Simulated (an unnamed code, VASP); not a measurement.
# Cross-check of Te2Mo between VASP and the unnamed code

Wanted: the spread between two codes on one cell, functional and k mesh.

Calculated with the unnamed code; plane waves, with VASP 6.6.1 beside it; G0W0 gap at PBE.

**1. The structure**

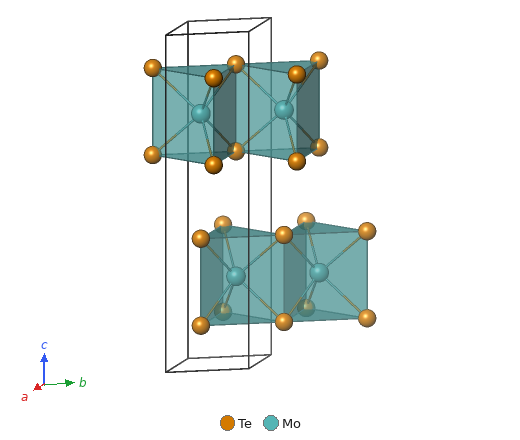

Start, viewed slightly off an axis; tellurium orange, molybdenum teal. 1×2×1 cells are drawn. Some periodic images of atoms are drawn too.

As a file:

```
Te Mo
1.0
     3.51820    0.00000    0.00000
    -1.75910    3.04685    0.00000
     0.00000    0.00000   13.97360
Te Mo
4 2
Direct
  0.33333 0.66667 0.62100
  0.66667 0.33333 0.12100
  0.33333 0.66667 0.87900
  0.66667 0.33333 0.37900
  0.33333 0.66667 0.25000
  0.66667 0.33333 0.75000
```

**2. VASP: G0W0 gap, PBE**

Quasiparticle shifts depend on high empty states and on the cores, so they are the hardest test of two PAW sets.

Lines of VASP's logs that name or quote its potential files are left out.

INCAR reads:

```
SYSTEM = Te2Mo
PREC = Accurate
ENCUT = 370
ISMEAR = 0
SIGMA = 0.01
LREAL = .FALSE.
GGA = PE
NBANDS = 344
LASPH = .TRUE.
ALGO = EVGW0
NELMGW = 1
ENCUTGW = 100
NOMEGA = 48
PRECFOCK = Fast
NBANDSGW = 40
LWAVE = .TRUE.
LCHARG = .FALSE.
```

POSCAR reads:

```
Te2Mo
1.0
    3.5182000000      0.0000000000      0.0000000000
   -1.7591000000      3.0468505756      0.0000000000
    0.0000000000      0.0000000000     13.9736000000
Te Mo
4 2
Direct
    0.3333333333      0.6666666667      0.6210000000
    0.6666666667      0.3333333333      0.1210000000
    0.3333333333      0.6666666667      0.8790000000
    0.6666666667      0.3333333333      0.3790000000
    0.3333333333      0.6666666667      0.2500000000
    0.6666666667      0.3333333333      0.7500000000
```

KPOINTS reads:

```
Automatic mesh
0
Gamma
6 6 2
0 0 0
```

PAW data sets: Te_GW and Mo_sv_GW (PBE family, release 64).

The run is started by

```sh
> mpirun -np 8 vasp_std
```

Numbers of over 12 decimals in the logs are rounded to 6 here.

Log:

```text
[banner, memory and clock lines left out]
running    8 mpi-ranks, on    1 nodes
 distrk:  each k-point on    8 cores,    1 groups
 distr:  one band on    1 cores,    8 groups

 POSCAR found type information on POSCAR TeMo
 POSCAR found :  2 types and       6 ions
|                                                                             |
|           W    W    AA    RRRRR   N    N  II  N    N   GGGG   !!!           |
|           W    W   A  A   R    R  NN   N  II  NN   N  G    G  !!!           |
|           W    W  A    A  R    R  N N  N  II  N N  N  G       !!!           |
|           W WW W  AAAAAA  RRRRR   N  N N  II  N  N N  G  GGG   !            |
|           WW  WW  A    A  R   R   N   NN  II  N   NN  G    G                |
|           W    W  A    A  R    R  N    N  II  N    N   GGGG   !!!           |
|                                                                             |
|     For optimal performance we recommend to set                             |
|       NCORE = 2 up to number-of-cores-per-socket                            |
|     NCORE specifies how many cores store one orbital (NPAR=cpu/NCORE).      |
|     This setting can greatly improve the performance of VASP for DFT.       |
|     The default, NCORE=1 might be grossly inefficient on modern             |
|     multi-core architectures or massively parallel machines. Do your [...]  |
|     Unfortunately you need to use the default for GW and RPA                |
|     calculations (for HF NCORE is supported but not extensively tested      |
|     yet).                                                                   |
|                                                                             |

|                                                                             |
|           W    W    AA    RRRRR   N    N  II  N    N   GGGG   !!!           |
|           W    W   A  A   R    R  NN   N  II  NN   N  G    G  !!!           |
|           W    W  A    A  R    R  N N  N  II  N N  N  G       !!!           |
|           W WW W  AAAAAA  RRRRR   N  N N  II  N  N N  G  GGG   !            |
|           WW  WW  A    A  R   R   N   NN  II  N   NN  G    G                |
|           W    W  A    A  R    R  N    N  II  N    N   GGGG   !!!           |
|                                                                             |
|     The default for ENCUTGWSOFT is different in this version of VASP.       |
|     please manually set ENCUTGWSOFT =100 in the INCAR file.                 |
|                                                                             |

 LDA part: xc-table for (Slater+PW92), standard interpolation
 found WAVECAR, reading the header
 POSCAR, INCAR and KPOINTS ok, starting setup
 FFT: planning ... GRIDC
 FFT: planning ... GRID_SOFT
 FFT: planning ... GRID
 reading WAVECAR
 the WAVECAR file was read successfully
 initial charge from wavefunction

 The Fermi energy was updated, please check that it is located mid-gap
 values below the HOMO (VB) or above the LUMO (CB) will cause erroneous energies
 E-fermi :   8.5348

 calculate exact exchange contribution
 the WAVEDER file was read successfully
|                                                                             |
|           W    W    AA    RRRRR   N    N  II  N    N   GGGG   !!!           |
|           W    W   A  A   R    R  NN   N  II  NN   N  G    G  !!!           |
|           W    W  A    A  R    R  N N  N  II  N N  N  G       !!!           |
|           W WW W  AAAAAA  RRRRR   N  N N  II  N  N N  G  GGG   !            |
|           WW  WW  A    A  R   R   N   NN  II  N   NN  G    G                |
|           W    W  A    A  R    R  N    N  II  N    N   GGGG   !!!           |
|                                                                             |
|     Automatic setting of frequency mesh for GW failed. Frequency mesh       |
|     properly not suitable for determining QP energies. Consider             |
|     increasing number of kpoints.                                           |
|                                                                             |

energies w=
    0.000    0.000    0.896    0.000    1.788    0.000    2.673    0.000
    3.548    0.000    4.411    0.000    5.259    0.000    6.093    0.000
    6.912    0.000    7.715    0.000    8.505    0.000    9.281    0.000
   10.047    0.000   10.802    0.000   11.551    0.000   12.296    0.000
   13.039    0.000   13.782    0.000   14.530    0.000   15.286    0.000
   16.053    0.000   16.835    0.000   17.636    0.000   18.463    0.000
   19.319    0.000   20.212    0.000   21.149    0.000   22.137    0.000
   23.188    0.000   24.312    0.000   25.525    0.000   26.842    0.000
   28.286    0.000   29.884    0.000   31.669    0.000   33.685    0.000
   35.987    0.000   38.653    0.000   41.784    0.000   45.524    0.000
   50.080    0.000   55.761    0.000   63.044    0.000   72.722    0.000
   86.193    0.000  106.195    0.000  138.902    0.000  201.793    0.000
 responsefunction array rank=     352
 LDA part: xc-table for (Slater+PW92), standard interpolation

 allocating   6 responsefunctions rank=   352
 shmem allocating  48 responsefunctions rank=   352
 response function shared by NCSHMEM nodes    1
 Doing            6  frequencies on each core in blocks of           48
NQ=   1    0.0000    0.0000    0.0000,
|.........|.........|.........|.........|.........|.........|.........|.........
 performed       1575000 updates of chi_q(r,r)
 total number of BLAS operations       1364.59 Gflops
NQ=   2    0.1667    0.0000    0.0000,
|.........|.........|.........|.........|.........|.........|.........|.........
 performed       4416000 updates of chi_q(r,r)
 total number of BLAS operations       3825.38 Gflops
NQ=   3    0.3333    0.0000    0.0000,
|.........|.........|.........|.........|.........|.........|.........|.........
 performed       7257000 updates of chi_q(r,r)
 total number of BLAS operations       6468.95 Gflops
NQ=   4    0.5000    0.0000    0.0000,
|.........|.........|.........|.........|.........|.........|.........|.........
 performed       9383000 updates of chi_q(r,r)
 total number of BLAS operations       8458.53 Gflops
NQ=   5    0.1667    0.1667    0.0000,
|.........|.........|.........|.........|.........|.........|.........|.........
 performed      12224000 updates of chi_q(r,r)
 total number of BLAS operations      11071.18 Gflops
NQ=   6    0.3333    0.1667    0.0000,
|.........|.........|.........|.........|.........|.........|.........|.........
 performed      15396000 updates of chi_q(r,r)
 total number of BLAS operations      14109.12 Gflops
NQ=   7    0.3333    0.3333    0.0000,
|.........|.........|.........|.........|.........|.........|.........|.........
 performed      17247000 updates of chi_q(r,r)
 total number of BLAS operations      15810.94 Gflops
NQ=   8    0.0000    0.0000    0.5000,
|.........|.........|.........|.........|.........|.........|.........|.........
 performed      18822000 updates of chi_q(r,r)
 total number of BLAS operations      17118.08 Gflops
NQ=   9    0.1667    0.0000    0.5000,
|.........|.........|.........|.........|.........|.........|.........|.........
 performed      21663000 updates of chi_q(r,r)
 total number of BLAS operations      19504.64 Gflops
NQ=  10    0.3333    0.0000    0.5000,
|.........|.........|.........|.........|.........|.........|.........|.........
 performed      24504000 updates of chi_q(r,r)
 total number of BLAS operations      22257.86 Gflops
NQ=  11    0.5000    0.0000    0.5000,
|.........|.........|.........|.........|.........|.........|.........|.........
 performed      26630000 updates of chi_q(r,r)
 total number of BLAS operations      24224.24 Gflops
NQ=  12    0.1667    0.1667    0.5000,
|.........|.........|.........|.........|.........|.........|.........|.........
 performed      29471000 updates of chi_q(r,r)
 total number of BLAS operations      26883.34 Gflops
NQ=  13    0.3333    0.1667    0.5000,
|.........|.........|.........|.........|.........|.........|.........|.........
 performed      32643000 updates of chi_q(r,r)
 total number of BLAS operations      29956.50 Gflops
NQ=  14    0.3333    0.3333    0.5000,
|.........|.........|.........|.........|.........|.........|.........|.........
 performed      34494000 updates of chi_q(r,r)
 total number of BLAS operations      31569.16 Gflops
 resolving degeneracies of screened two electron integrals

 calculate QP shifts <psi_nk| G(iteration)W_0 |psi_nk>: iteration 1
 writing wavefunctions
 entering main loop
```

Hardware: 8 MPI ranks of Intel Xeon Platinum 8259CL at 2.50GHz (Skylake/Cascade Lake), shared host.

From OUTCAR (step 2):

```text
ion  position               nearest neighbor table
   1  0.333  0.667  0.621-   6 2.72   6 2.72   6 2.72   3 3.61
   2  0.667  0.333  0.121-   5 2.72   5 2.72   5 2.72   4 3.61
   3  0.333  0.667  0.879-   6 2.72   6 2.72   6 2.72   1 3.61
   4  0.667  0.333  0.379-   5 2.72   5 2.72   5 2.72   2 3.61
   5  0.333  0.667  0.250-   2 2.72   4 2.72   2 2.72   4 2.72   2 2.72   4 2.72
   6  0.667  0.333  0.750-   1 2.72   3 2.72   1 2.72   3 2.72   1 2.72   3 2.72

  LATTYP: Found a hexagonal cell.
 ALAT       =     3.5182000000
 C/A-ratio  =     3.9718037633

 Subroutine GETGRP returns: Found 24 space group operations
 (whereof 12 operations were pure point group operations)

The static configuration has the point symmetry D_3d.
 The point group associated with its full space group is D_6h.

 Found     14 irreducible k-points:

   k-points           NKPTS =     14   k-points in BZ     NKDIM =     72   number of bands    NBANDS=    344

   dimension x,y,z NGX =    24 NGY =   24 NGZ =   90
   dimension x,y,z NGXF=    48 NGYF=   48 NGZF=  180

   ENCUT  =  370.0 eV  27.19 Ry    5.21 a.u.   5.52  5.52 21.92*2*pi/ulx,y,z

   NELECT =      52.0000    total number of electrons

  energy-cutoff  :      370.00
  volume of cell :      149.79
      direct lattice vectors                 reciprocal lattice vectors
     3.518200000  0.000000000  0.000000000     0.284236257  0.164103880  0.000000000
    -1.759100000  3.046850576  0.000000000     0.000000000  0.328207759  0.000000000
     0.000000000  0.000000000 13.973600000     0.000000000  0.000000000  0.071563520

 k-points in reciprocal lattice and weights: Automatic mesh
   0.00000000  0.00000000  0.00000000       0.014
   0.16666667  0.00000000  0.00000000       0.083
   0.33333333  0.00000000  0.00000000       0.083
   0.50000000  0.00000000  0.00000000       0.042
   0.16666667  0.16666667  0.00000000       0.083
   0.33333333  0.16666667  0.00000000       0.167
   0.33333333  0.33333333  0.00000000       0.028
   0.00000000  0.00000000  0.50000000       0.014
   0.16666667  0.00000000  0.50000000       0.083
[...]
0.33333333  0.16666667  0.50000000       0.167
   0.33333333  0.33333333  0.50000000       0.028

 E-fermi :   8.5348

 QP shifts <psi_nk| G(iteration)W_0 |psi_nk>: iteration 1
 for sc-GW calculations column KS-energies equals QP-energies in previous step
 and V_xc(KS)=  KS-energies - (<T + V_ion + V_H > + <T+V_H+V_ion>^1  + <V_x>^1)
 k-point   1 :       0.0000    0.0000    0.0000
  band No.  KS-energies  QP-energies   sigma(KS)   V_xc(KS)     V^pw_x(r,r')   Z            occupation Imag(sigma)
    ...
     23       7.0995       7.2090     -15.5984     -15.7453     -16.6198       0.7457       2.0000       0.2186
     24       7.0995       7.2090     -15.5984     -15.7453     -16.6198       0.7457       2.0000       0.2186
     25       7.8023       7.4402     -11.7025     -11.2373     -12.7588       0.7782       2.0000       0.1934
     26       8.1244       8.2468     -15.1655     -15.3304     -15.6233       0.7426       2.0000       0.1474
     27      11.0233      11.4044     -12.2543     -12.7503      -8.5907       0.7683       0.0000      -0.3165
     28      11.0233      11.4044     -12.2543     -12.7503      -8.5907       0.7683       0.0000      -0.3165
     29      11.1552      11.5284     -12.1556     -12.6404      -8.4277       0.7697       0.0000      -0.3271
     30      11.1552      11.5284     -12.1556     -12.6404      -8.4277       0.7697       0.0000      -0.3271
    ...

 k-point   2 :       0.1667    0.0000    0.0000
  band No.  KS-energies  QP-energies   sigma(KS)   V_xc(KS)     V^pw_x(r,r')   Z            occupation Imag(sigma)
    ...
     23       6.8902       6.6816     -12.9937     -12.7208     -14.2095       0.7644       2.0000       0.2308
     24       7.1272       7.1844     -14.8150     -14.8922     -15.8203       0.7401       2.0000       0.2354
     25       7.6784       7.7559     -14.8175     -14.9218     -15.5542       0.7434       2.0000       0.1861
     26       7.8469       7.5173     -11.7079     -11.2841     -12.7146       0.7778       2.0000       0.1860
     27       9.9254      10.3458     -13.0040     -13.5585      -9.4114       0.7582       0.0000      -0.2922
     28      10.1897      10.7067     -13.3828     -14.0613      -9.7622       0.7619       0.0000      -0.2793
     29      10.2188      10.6502     -13.4181     -13.9897      -9.6632       0.7548       0.0000      -0.3269
     30      10.4558      10.9510     -13.4846     -14.1351      -9.8054       0.7612       0.0000      -0.2933
    ...

 k-point   3 :       0.3333    0.0000    0.0000
  band No.  KS-energies  QP-energies   sigma(KS)   V_xc(KS)     V^pw_x(r,r')   Z            occupation Imag(sigma)
    ...
     23       6.8284       6.8172     -14.1827     -14.1676     -15.3108       0.7451       2.0000       0.2585
     24       7.0501       7.0554     -14.3587     -14.3659     -15.4030       0.7445       2.0000       0.2383
     25       7.2161       7.0941     -13.5496     -13.3879     -14.7188       0.7552       2.0000       0.2307
     26       7.3610       7.2914     -13.9743     -13.8819     -15.0290       0.7537       2.0000       0.2169
     27       9.2385       9.7544     -14.5298     -15.2259     -10.9380       0.7411       0.0000      -0.2722
     28       9.6158      10.1068     -14.4742     -15.1335     -10.9791       0.7446       0.0000      -0.2791
     29       9.8372      10.3637     -14.7540     -15.4639     -10.8836       0.7417       0.0000      -0.3261
     30       9.8488      10.3285     -14.3233     -14.9654     -10.7518       0.7469       0.0000      -0.2958
    ...

 k-point   4 :       0.5000    0.0000    0.0000
  band No.  KS-energies  QP-energies   sigma(KS)   V_xc(KS)     V^pw_x(r,r')   Z            occupation Imag(sigma)
    ...
     23       7.1072       6.9007     -12.7160     -12.4449     -13.7134       0.7615       2.0000       0.2155
     24       7.1627       7.0958     -13.7810     -13.6919     -14.7474       0.7513       2.0000       0.2190
     25       7.5162       7.2499     -12.1278     -11.7831     -13.1718       0.7724       2.0000       0.1999
     26       7.8038       7.5894     -12.5681     -12.2901     -13.4861       0.7715       2.0000       0.1827
     27       9.3863      10.0507     -16.4471     -17.3609     -12.7798       0.7271       0.0000      -0.2903
     28       9.4448      10.0920     -16.2085     -17.0961     -12.4979       0.7292       0.0000      -0.2965
     29       9.5787      10.1902     -15.5825     -16.4173     -11.6250       0.7325       0.0000      -0.3271
     30       9.9105      10.5504     -16.0975     -16.9749     -11.8902       0.7293       0.0000      -0.3711
    ...

[... 4 further parts left out ...]
```

**Correction: the frequency grid was too coarse**

One thing was left open. The log of VASP's run of step 2 says:

```text
 -----------------------------------------------------------------------------
|                                                                             |
|           W    W    AA    RRRRR   N    N  II  N    N   GGGG   !!!           |
|           W    W   A  A   R    R  NN   N  II  NN   N  G    G  !!!           |
|           W    W  A    A  R    R  N N  N  II  N N  N  G       !!!           |
|           W WW W  AAAAAA  RRRRR   N  N N  II  N  N N  G  GGG   !            |
|           WW  WW  A    A  R   R   N   NN  II  N   NN  G    G                |
|           W    W  A    A  R    R  N    N  II  N    N   GGGG   !!!           |
|                                                                             |
|     Automatic setting of frequency mesh for GW failed. Frequency mesh       |
|     properly not suitable for determining QP energies. Consider             |
|     increasing number of kpoints.                                           |
|                                                                             |
 -----------------------------------------------------------------------------
```

NOMEGA = 48 has to cover frequencies up to 202 eV, and near 10 eV its points are 0.77 eV apart. Its first step, 0.90 eV, is too large beside a starting gap of 0.82 eV. The warning suggests more k points, but the grid itself can be refined on the same mesh. A coarse grid also brings a wide broadening, because the default CSHIFT goes as OMEGAMAX/NOMEGA, and that shifts the quasiparticle levels.

The cure is more frequencies, with the end of the grid's dense part (OMEGAMAX) set by hand. CSHIFT is fixed as well, or the broadening would change with every grid. After a fresh ground state and empty bands, the GW step runs with these changes:

```diff
-NOMEGA = 48
+NOMEGA = 384
+MAXMEM = 1400
+OMEGAMAX = 30
+CSHIFT = 0.2
```

MAXMEM only caps each rank's memory. Started by `mpirun -np 8 vasp_std`, it gives these band edges in OUTCAR:

```text
 k-point   1 :       0.0000    0.0000    0.0000
  band No.  KS-energies  QP-energies   sigma(KS)   V_xc(KS)     V^pw_x(r,r')   Z            occupation Imag(sigma)
    ...
     26       8.1244       8.2803     -15.1144     -15.3304     -15.6233       0.7221       2.0000       0.0172
    ...
 k-point   5 :       0.1667    0.1667    0.0000
  band No.  KS-energies  QP-energies   sigma(KS)   V_xc(KS)     V^pw_x(r,r')   Z            occupation Imag(sigma)
    ...
     27       8.9451       9.2478     -13.4012     -13.8139     -10.0852       0.7332       0.0000      -0.0403
```

All runs of the test:

| run | NOMEGA | OMEGAMAX (eV) | CSHIFT (eV) | spacing near 10 eV (eV) | grid warning | gap (eV) |
| --- | --- | --- | --- | --- | --- | --- |
| first run | 48 | default | default | 0.77 | yes | 1.100 |
| the same again | 48 | default | default | 0.77 | yes | 1.100 |
| test | 192 | 30 | 0.4 | 0.30 | no | 0.980 |
| test | 192 | 30 | 0.2 | 0.30 | no | 0.966 |
| rerun | 384 | 30 | 0.2 | 0.15 | no | 0.967 |

Doubling the grid from 192 to 384 points moves the gap by 2 meV, and the warning is gone. Halving the broadening from 0.4 to 0.2 eV moves it by 15 meV. So the frequency integration is now good to about 0.02 eV. Differences are taken before rounding. The first run was on 8 MPI ranks of Intel Xeon Platinum 8259CL at 2.50GHz (Skylake/Cascade Lake), shared host. The new runs used another build of VASP 6.6.1, on 8 MPI ranks of AMD EPYC (Zen 4) in a virtual machine, shared host.

The quasiparticle gap on this mesh is 0.97 eV, not 1.10 eV: the first grid put it 0.13 eV (14 %) too high. The smallest direct gap goes from 1.45 to 1.32 eV. Anything else that rests on VASP's first quasiparticle levels still carries the first grid's error. The reruns keep the bands, response cutoff and k mesh of the first, so they say nothing about convergence in those.

(Continued in part 2 of 2.)

[Lines on the potential files, build, host, timing and source positions are cut from VASP's logs without a mark.]

[Logs are printed without paths, hosts, clocks, repeated set-up lines and the standing remarks that a program may print on its own settings, such as how far it seeks lower states.]

[Hosts, paths, dates, database ids (printed as entryN), source tags and the programs' standing remarks are cut or masked in the printed files.]
